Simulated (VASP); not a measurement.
# Geometry relaxation, with input and output: HfGe (part 4 of 4)

Continued. System: HfGe (P1, 8 atoms in the cell). Method: Kohn-Sham DFT of a periodic cell, PBE, VASP PAW PBE potentials, recommended, no spin polarisation (VASP 6.6.1); cutoff 520 eV, 6×6×3 k-mesh, Gaussian smearing of 0.15 eV. The structure was built on a prototype by a generator; it need not be a known phase.

Geometry of the input (Å; fractional positions):
```
1.7988  -5.0208  -0.0166
1.9779  5.0875  0.0743
0.1196  0.0702  7.7465
Hf 0.8549  0.1281  0.3725
Hf 0.8600  0.1244  0.8730
Hf 0.1492  0.8727  0.1188
Hf 0.1266  0.8488  0.6362
Ge 0.5723  0.4076  0.3863
Ge 0.5904  0.4144  0.8728
Ge 0.4242  0.5925  0.1317
Ge 0.4082  0.5989  0.6371
```

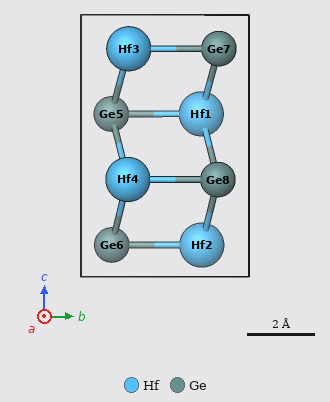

**Figure 1.** The geometry at step 10, counting from 0 (ball-and-stick view of the reduced cell, along the a axis; atoms are numbered from 1 in the order of the input).

CONTCAR
```
HfGe
   1.00000000000000
     1.8809984868582499   -5.0273732500554695   -0.0009388326932265
     1.8814243295789703    5.0265111014502946    0.0006558598366029
     0.0003421325694498    0.0008690917665523    7.8211961784843984
  Hf              Ge
     4     4
Direct
     0.8564672036789293    0.1400190707616082    0.3784314117446778
     0.8567057137613586    0.1396506121619211    0.8787739060263046
     0.1403473804580097    0.8567453042955855    0.1287560831249701
     0.1395867611619140    0.8575772985658757    0.6284411862109470
     0.5884272913426096    0.4084000667316754    0.3786698967540247
     0.5886482787211766    0.4076487927136156    0.8785153043337487
     0.4079725364112007    0.5881048102565929    0.1283267482550951
     0.4075663344648051    0.5893628045131224    0.6283889235502423

  0.00000000E+00  0.00000000E+00  0.00000000E+00
  0.00000000E+00  0.00000000E+00  0.00000000E+00
  0.00000000E+00  0.00000000E+00  0.00000000E+00
  0.00000000E+00  0.00000000E+00  0.00000000E+00
  0.00000000E+00  0.00000000E+00  0.00000000E+00
  0.00000000E+00  0.00000000E+00  0.00000000E+00
  0.00000000E+00  0.00000000E+00  0.00000000E+00
  0.00000000E+00  0.00000000E+00  0.00000000E+00
```

Trajectory as extended XYZ (Å, eV, eV/Å), 21 frames, from step=0 to step=20
```
8
Lattice="1.7988 -5.0208 -0.0166 1.9779 5.0875 0.0743 0.1196 0.0702 7.7465" Properties=species:S:1:pos:R:3:forces:R:3 step=0 energy=-62.28188
Hf    1.8357   -3.6143    2.8810    0.1293   0.7590   0.5946
Hf    1.8975   -3.6238    6.7573    0.1515   1.1049   0.7462
Hf    2.0087    3.6994    0.9827   -0.2939  -0.6608   0.8090
Hf    1.9827    3.7276    4.9893    0.7421  -0.2502  -0.7812
Ge    1.8819   -0.7725    3.0131    0.1595  -0.9541  -0.4115
Ge    1.9862   -0.7946    6.7823   -0.3981  -0.7302   0.5325
Ge    1.9507    0.8939    1.0570   -0.3122   0.6379  -0.4487
Ge    1.9950    1.0422    4.9726   -0.1783   0.0935  -1.0408
8
Lattice="1.8783 -4.9985 -0.0483 1.9467 5.0231 0.0222 -0.0534 0.0545 7.8923" Properties=species:S:1:pos:R:3:forces:R:3 step=1 energy=-62.61432
Hf    1.8405   -3.5732    2.9306    0.2157   0.1236   0.1548
Hf    1.8170   -3.5737    6.8873    0.2461   0.1926   0.1515
Hf    1.9579    3.6130    0.9900   -0.2396  -0.0222   0.3422
Hf    1.8935    3.6534    4.9946   -0.0336   0.2640  -0.1179
Ge    1.8566   -0.8377    3.0097    0.1322  -0.3291  -0.3248
Ge    1.8495   -0.8567    6.8960    0.0603  -0.1154   0.0843
Ge    1.9280    0.8939    1.0101   -0.1999   0.1854  -0.0899
Ge    1.8910    1.0074    4.9704   -0.1812  -0.2990  -0.2001
8
Lattice="1.8734 -4.9999 -0.0464 1.9487 5.0270 0.0254 -0.0428 0.0554 7.8833" Properties=species:S:1:pos:R:3:forces:R:3 step=2 energy=-62.61542
Hf    1.8402   -3.5757    2.9275    0.2167   0.1637   0.1866
Hf    1.8219   -3.5768    6.8793    0.2528   0.2499   0.1883
Hf    1.9610    3.6184    0.9895   -0.2389  -0.0641   0.3642
Hf    1.8990    3.6579    4.9943   -0.0015   0.2377  -0.1455
Ge    1.8581   -0.8337    3.0099    0.1318  -0.3728  -0.3345
Ge    1.8579   -0.8528    6.8890    0.0399  -0.1592   0.1013
Ge    1.9294    0.8939    1.0130   -0.2106   0.2198  -0.1125
Ge    1.8974    1.0095    4.9705   -0.1901  -0.2749  -0.2479
8
Lattice="1.8669 -4.9568 -0.0309 1.8879 4.9636 0.0102 -0.0423 0.0315 7.8033" Properties=species:S:1:pos:R:3:forces:R:3 step=3 energy=-62.67579
Hf    1.8384   -3.5389    2.9251    0.0946  -0.0757  -0.0775
Hf    1.8225   -3.5431    6.8388    0.0549  -0.0589  -0.0943
Hf    1.8926    3.5552    0.9965   -0.2180   0.1087   0.1770
Hf    1.8559    3.6024    4.9157   -0.1201   0.1168  -0.0206
Ge    1.8383   -0.8737    2.9609    0.1623   0.0560  -0.2373
Ge    1.8266   -0.8913    6.8335    0.1197   0.2390   0.0308
Ge    1.8768    0.8900    0.9888   -0.0683  -0.0820   0.1025
Ge    1.8476    0.9624    4.8919   -0.0250  -0.3039   0.1195
8
Lattice="1.8687 -4.9687 -0.0352 1.9047 4.9812 0.0144 -0.0424 0.0381 7.8254" Properties=species:S:1:pos:R:3:forces:R:3 step=4 energy=-62.68554
Hf    1.8389   -3.5491    2.9257    0.1445  -0.0021   0.0088
Hf    1.8223   -3.5524    6.8500    0.1231   0.0400  -0.0107
Hf    1.9115    3.5727    0.9946   -0.2356   0.0469   0.2374
Hf    1.8678    3.6177    4.9374   -0.0895   0.1578  -0.0551
Ge    1.8438   -0.8626    2.9745    0.1551  -0.0760  -0.2742
Ge    1.8353   -0.8806    6.8488    0.0968   0.1188   0.0517
Ge    1.8913    0.8911    0.9955   -0.1158   0.0131   0.0355
Ge    1.8614    0.9754    4.9137   -0.0787  -0.2985   0.0065
8
Lattice="1.8693 -5.0231 -0.0081 1.8856 5.0282 0.0130 0.0110 0.0160 7.8180" Properties=species:S:1:pos:R:3:forces:R:3 step=5 energy=-62.72014
Hf    1.8664   -3.5933    2.9503    0.0153   0.0320  -0.0471
Hf    1.8761   -3.6039    6.8705   -0.0108   0.0568  -0.0606
Hf    1.8878    3.6018    1.0137   -0.1050  -0.0222   0.0638
Hf    1.8834    3.6458    4.9286   -0.0219  -0.1103  -0.0377
Ge    1.8657   -0.8945    2.9695    0.0868  -0.0184  -0.1079
Ge    1.8783   -0.9118    6.8629    0.0311   0.0790   0.0507
Ge    1.8786    0.8987    1.0037   -0.0186   0.0368   0.0648
Ge    1.8776    0.9511    4.9133    0.0230  -0.0538   0.0739
8
Lattice="1.8693 -5.0251 -0.0071 1.8849 5.0300 0.0129 0.0130 0.0152 7.8177" Properties=species:S:1:pos:R:3:forces:R:3 step=6 energy=-62.72011
Hf    1.8674   -3.5949    2.9512    0.0101   0.0332  -0.0485
Hf    1.8781   -3.6059    6.8713   -0.0179   0.0555  -0.0655
Hf    1.8870    3.6029    1.0144   -0.0997  -0.0257   0.0547
Hf    1.8839    3.6469    4.9283   -0.0189  -0.1236  -0.0354
Ge    1.8665   -0.8957    2.9693    0.0811  -0.0133  -0.0958
Ge    1.8799   -0.9130    6.8634    0.0273   0.0769   0.0480
Ge    1.8781    0.8990    1.0040   -0.0110   0.0361   0.0654
Ge    1.8782    0.9502    4.9133    0.0289  -0.0390   0.0771
8
Lattice="1.8766 -5.0314 -0.0032 1.8857 5.0338 0.0043 0.0032 0.0054 7.8333" Properties=species:S:1:pos:R:3:forces:R:3 step=7 energy=-62.72351
Hf    1.8716   -3.6015    2.9576    0.0000  -0.0063  -0.0023
Hf    1.8761   -3.6158    6.8846   -0.0199   0.0266  -0.0198
Hf    1.8812    3.6027    1.0140   -0.0159   0.0094  -0.0077
Hf    1.8784    3.6386    4.9288    0.0128  -0.0789  -0.0326
Ge    1.8721   -0.9033    2.9676    0.0220   0.0052  -0.0095
Ge    1.8776   -0.9201    6.8787   -0.0065   0.0551   0.0368
Ge    1.8788    0.8997    1.0054   -0.0114   0.0340   0.0157
Ge    1.8761    0.9401    4.9224    0.0190  -0.0450   0.0195
8
Lattice="1.8760 -5.0309 -0.0035 1.8857 5.0334 0.0050 0.0040 0.0062 7.8320" Properties=species:S:1:pos:R:3:forces:R:3 step=8 energy=-62.72351
Hf    1.8712   -3.6009    2.9571    0.0025  -0.0003  -0.0069
Hf    1.8762   -3.6150    6.8836   -0.0194   0.0307  -0.0254
Hf    1.8817    3.6027    1.0141   -0.0303   0.0045   0.0015
Hf    1.8789    3.6393    4.9288    0.0107  -0.0851  -0.0345
Ge    1.8717   -0.9027    2.9678    0.0304   0.0024  -0.0228
Ge    1.8778   -0.9195    6.8774   -0.0021   0.0603   0.0402
Ge    1.8788    0.8996    1.0053   -0.0123   0.0364   0.0215
Ge    1.8763    0.9409    4.9216    0.0205  -0.0490   0.0266
8
Lattice="1.8764 -5.0312 -0.0033 1.8857 5.0336 0.0045 0.0035 0.0057 7.8328" Properties=species:S:1:pos:R:3:forces:R:3 step=9 energy=-62.72352
Hf    1.8715   -3.6013    2.9574    0.0022  -0.0041  -0.0044
Hf    1.8761   -3.6155    6.8842   -0.0196   0.0288  -0.0222
Hf    1.8814    3.6027    1.0140   -0.0235   0.0072  -0.0045
Hf    1.8786    3.6388    4.9288    0.0127  -0.0818  -0.0329
Ge    1.8719   -0.9031    2.9677    0.0246   0.0048  -0.0123
Ge    1.8777   -0.9199    6.8782   -0.0049   0.0562   0.0376
Ge    1.8788    0.8996    1.0054   -0.0111   0.0341   0.0171
Ge    1.8762    0.9404    4.9221    0.0196  -0.0453   0.0216
8
Lattice="1.8787 -5.0182 -0.0003 1.8810 5.0181 -0.0029 -0.0058 -0.0024 7.8236" Properties=species:S:1:pos:R:3:forces:R:3 step=10 energy=-62.72510
Hf    1.8703   -3.5944    2.9543    0.0008  -0.0364   0.0350
Hf    1.8686   -3.6104    6.8752   -0.0049   0.0193   0.0129
Hf    1.8718    3.5897    1.0094    0.0386   0.0357  -0.0390
Hf    1.8690    3.6157    4.9142    0.0243  -0.0205  -0.0116
Ge    1.8718   -0.9058    2.9586   -0.0217   0.0323   0.0451
Ge    1.8698   -0.9210    6.8722   -0.0259   0.0468   0.0052
Ge    1.8744    0.8976    1.0035   -0.0133   0.0014  -0.0218
Ge    1.8697    0.9271    4.9158    0.0021  -0.0786  -0.0259
8
Lattice="1.8782 -5.0214 -0.0010 1.8822 5.0219 -0.0011 -0.0035 -0.0004 7.8259" Properties=species:S:1:pos:R:3:forces:R:3 step=11 energy=-62.72527
Hf    1.8706   -3.5961    2.9550    0.0002  -0.0294   0.0217
Hf    1.8704   -3.6116    6.8774   -0.0093   0.0220   0.0034
Hf    1.8741    3.5929    1.0105    0.0185   0.0306  -0.0319
Hf    1.8714    3.6214    4.9177    0.0238  -0.0410  -0.0149
Ge    1.8718   -0.9051    2.9608   -0.0066   0.0249   0.0256
Ge    1.8717   -0.9208    6.8737   -0.0198   0.0550   0.0168
Ge    1.8755    0.8981    1.0039   -0.0142   0.0132  -0.0094
Ge    1.8713    0.9304    4.9173    0.0074  -0.0752  -0.0112
8
Lattice="1.8783 -5.0207 -0.0009 1.8819 5.0211 -0.0015 -0.0040 -0.0008 7.8254" Properties=species:S:1:pos:R:3:forces:R:3 step=12 energy=-62.72526
Hf    1.8705   -3.5958    2.9549    0.0014  -0.0318   0.0253
Hf    1.8700   -3.6114    6.8770   -0.0066   0.0208   0.0070
Hf    1.8736    3.5923    1.0103    0.0244   0.0330  -0.0347
Hf    1.8709    3.6202    4.9170    0.0220  -0.0340  -0.0126
Ge    1.8718   -0.9053    2.9603   -0.0126   0.0275   0.0343
Ge    1.8713   -0.9208    6.8734   -0.0215   0.0489   0.0116
Ge    1.8753    0.8980    1.0038   -0.0127   0.0074  -0.0145
Ge    1.8710    0.9297    4.9170    0.0055  -0.0719  -0.0164
8
Lattice="1.8782 -5.0210 -0.0009 1.8820 5.0214 -0.0013 -0.0038 -0.0007 7.8256" Properties=species:S:1:pos:R:3:forces:R:3 step=13 energy=-62.72527
Hf    1.8706   -3.5959    2.9549    0.0010  -0.0313   0.0237
Hf    1.8702   -3.6115    6.8772   -0.0071   0.0219   0.0048
Hf    1.8738    3.5925    1.0104    0.0201   0.0332  -0.0331
Hf    1.8711    3.6207    4.9173    0.0228  -0.0382  -0.0145
Ge    1.8718   -0.9052    2.9605   -0.0094   0.0268   0.0302
Ge    1.8715   -0.9208    6.8735   -0.0208   0.0528   0.0144
Ge    1.8754    0.8981    1.0039   -0.0134   0.0100  -0.0117
Ge    1.8711    0.9300    4.9171    0.0067  -0.0753  -0.0137
8
Lattice="1.8782 -5.0212 -0.0010 1.8821 5.0217 -0.0012 -0.0036 -0.0005 7.8257" Properties=species:S:1:pos:R:3:forces:R:3 step=14 energy=-62.72527
Hf    1.8706   -3.5960    2.9550    0.0003  -0.0309   0.0233
Hf    1.8703   -3.6115    6.8773   -0.0073   0.0215   0.0048
Hf    1.8740    3.5927    1.0105    0.0201   0.0337  -0.0321
Hf    1.8712    3.6211    4.9175    0.0242  -0.0389  -0.0144
Ge    1.8718   -0.9052    2.9606   -0.0098   0.0265   0.0303
Ge    1.8716   -0.9208    6.8736   -0.0208   0.0517   0.0138
Ge    1.8754    0.8981    1.0039   -0.0133   0.0097  -0.0119
Ge    1.8712    0.9302    4.9172    0.0065  -0.0733  -0.0138
8
Lattice="1.8787 -5.0223 0.0001 1.8801 5.0218 -0.0000 0.0010 -0.0005 7.8197" Properties=species:S:1:pos:R:3:forces:R:3 step=15 energy=-62.72610
Hf    1.8727   -3.5980    2.9545   -0.0058  -0.0046   0.0280
Hf    1.8740   -3.6106    6.8726   -0.0038   0.0332   0.0038
Hf    1.8727    3.5941    1.0100    0.0232   0.0092  -0.0218
Hf    1.8735    3.6179    4.9135    0.0073  -0.0347   0.0052
Ge    1.8736   -0.9048    2.9597   -0.0094   0.0058   0.0193
Ge    1.8744   -0.9179    6.8708   -0.0088   0.0249  -0.0115
Ge    1.8741    0.8989    1.0043   -0.0045   0.0148  -0.0112
Ge    1.8737    0.9257    4.9146    0.0018  -0.0484  -0.0118
8
Lattice="1.8790 -5.0231 0.0008 1.8787 5.0219 0.0008 0.0043 -0.0004 7.8154" Properties=species:S:1:pos:R:3:forces:R:3 step=16 energy=-62.72628
Hf    1.8742   -3.5993    2.9541   -0.0074   0.0124   0.0266
Hf    1.8766   -3.6100    6.8694   -0.0011   0.0382   0.0021
Hf    1.8717    3.5950    1.0098    0.0235   0.0011  -0.0123
Hf    1.8751    3.6156    4.9107    0.0007  -0.0382   0.0227
Ge    1.8748   -0.9045    2.9590   -0.0107  -0.0079   0.0109
Ge    1.8764   -0.9159    6.8688   -0.0018   0.0067  -0.0290
Ge    1.8732    0.8994    1.0046   -0.0001   0.0182  -0.0106
Ge    1.8755    0.9225    4.9127   -0.0031  -0.0306  -0.0105
8
Lattice="1.8809 -5.0272 0.0002 1.8799 5.0258 0.0009 0.0033 0.0002 7.8194" Properties=species:S:1:pos:R:3:forces:R:3 step=17 energy=-62.72688
Hf    1.8755   -3.6022    2.9569    0.0017   0.0133   0.0091
Hf    1.8772   -3.6095    6.8722    0.0024   0.0255  -0.0059
Hf    1.8739    3.5987    1.0092    0.0016   0.0041  -0.0053
Hf    1.8765    3.6149    4.9136   -0.0099  -0.0310   0.0235
Ge    1.8759   -0.9050    2.9609   -0.0006  -0.0151  -0.0045
Ge    1.8767   -0.9138    6.8715    0.0075   0.0025  -0.0208
Ge    1.8740    0.9017    1.0045    0.0022   0.0172   0.0013
Ge    1.8765    0.9194    4.9146   -0.0049  -0.0165   0.0025
8
Lattice="1.8828 -5.0314 -0.0004 1.8811 5.0298 0.0011 0.0023 0.0008 7.8235" Properties=species:S:1:pos:R:3:forces:R:3 step=18 energy=-62.72657
Hf    1.8767   -3.6051    2.9597    0.0059   0.0131  -0.0020
Hf    1.8778   -3.6090    6.8752    0.0054   0.0043  -0.0106
Hf    1.8760    3.6025    1.0087   -0.0174   0.0108   0.0018
Hf    1.8779    3.6141    4.9165   -0.0215  -0.0197   0.0217
Ge    1.8769   -0.9054    2.9629    0.0083  -0.0249  -0.0199
Ge    1.8769   -0.9116    6.8742    0.0190  -0.0057  -0.0169
Ge    1.8748    0.9040    1.0044    0.0073   0.0181   0.0116
Ge    1.8776    0.9162    4.9165   -0.0071   0.0040   0.0143
8
Lattice="1.8820 -5.0296 -0.0002 1.8806 5.0281 0.0010 0.0027 0.0006 7.8218" Properties=species:S:1:pos:R:3:forces:R:3 step=19 energy=-62.72682
Hf    1.8762   -3.6038    2.9585    0.0054   0.0112   0.0044
Hf    1.8776   -3.6092    6.8739    0.0021   0.0180  -0.0063
Hf    1.8751    3.6009    1.0089   -0.0053   0.0096  -0.0032
Hf    1.8773    3.6144    4.9153   -0.0168  -0.0306   0.0232
Ge    1.8765   -0.9052    2.9621    0.0042  -0.0217  -0.0108
Ge    1.8768   -0.9125    6.8730    0.0129   0.0046  -0.0201
Ge    1.8745    0.9030    1.0045    0.0031   0.0247   0.0048
Ge    1.8772    0.9176    4.9157   -0.0056  -0.0158   0.0080
8
Lattice="1.8810 -5.0274 -0.0009 1.8814 5.0265 0.0007 0.0003 0.0009 7.8212" Properties=species:S:1:pos:R:3:forces:R:3 step=20 energy=-62.72722
Hf    1.8746   -3.6016    2.9591    0.0018  -0.0005  -0.0034
Hf    1.8745   -3.6043    6.8723    0.0041  -0.0055  -0.0105
Hf    1.8759    3.6010    1.0075   -0.0143   0.0148   0.0010
Hf    1.8762    3.6094    4.9156   -0.0149  -0.0093   0.0128
Ge    1.8753   -0.9051    2.9614    0.0056  -0.0106  -0.0177
Ge    1.8745   -0.9095    6.8708    0.0137   0.0019  -0.0040
Ge    1.8739    0.9052    1.0037    0.0090   0.0056   0.0105
Ge    1.8757    0.9140    4.9148   -0.0050   0.0036   0.0114
```

Summary

| quantity | value |
| --- | --- |
| outcome | converged |
| space group (tolerance 0.01 Å) | P1 (1) → C2/m (12) |
| electrons treated | 96 |
| free energy | −62.7272 eV |
| Fermi energy | 6.908 eV |
| gap on the k-point mesh | none (metallic) |
| pressure | −0.09 GPa |
| final volume | 147.93 Å³ |
| largest force (length of the vector) at the end | 0.022 eV/Å |
| final cell | a = 5.368 Å, b = 5.367 Å, c = 7.821 Å, α = 89.99°, β = 90.02°, γ = 138.97° |
| hardware | 4 threads of Intel Xeon (Sapphire Rapids), 256 GiB of memory available, shared host |
| wall time | 16 min (CPU time 63 min) |
| peak memory | 0.41 GiB |

Notes

Spin–orbit coupling is left out, which matters for Hf.

A closer look at the VASP input:

The output of the VASP run above holds a warning:

```
You have a (more or less) 'small supercell' and for smaller cells
it is recommended to use the reciprocal-space projection scheme!
The real-space optimization is not efficient for small cells and it
is also less accurate ...
Therefore, set LREAL=.FALSE. in the INCAR file.
```

LREAL = Auto evaluates the projectors on a real-space grid. That approximation is meant to save time in large cells, and LREAL = .FALSE. avoids its error.

The run was repeated with this line in the INCAR, all else as before:

```
LREAL = .FALSE.
```

The warning no longer appears.

|  | first run | second run |
| --- | --- | --- |
| energy per atom, σ → 0 (eV) | -7.8385 | -7.8381 |
| relaxed volume per atom (Å³) | 18.49 | 18.44 |
| relaxed length of the first cell vector (Å) | 5.368 | 5.366 |
| relaxed length of the second cell vector (Å) | 5.367 | 5.365 |
| relaxed length of the third cell vector (Å) | 7.821 | 7.811 |

Here the values hardly move, which could only be known by checking.

Both runs used VASP 6.6.1, the later one in a build with local bug fixes. The second took 89 min on one core of an Intel Xeon Platinum 8375C, on a shared host.

The run was launched with:

```sh
cat potpaw_PBE.64/Hf_pv/POTCAR potpaw_PBE.64/Ge_d/POTCAR > POTCAR
mpirun -np 4 vasp_std > vasp.out
```
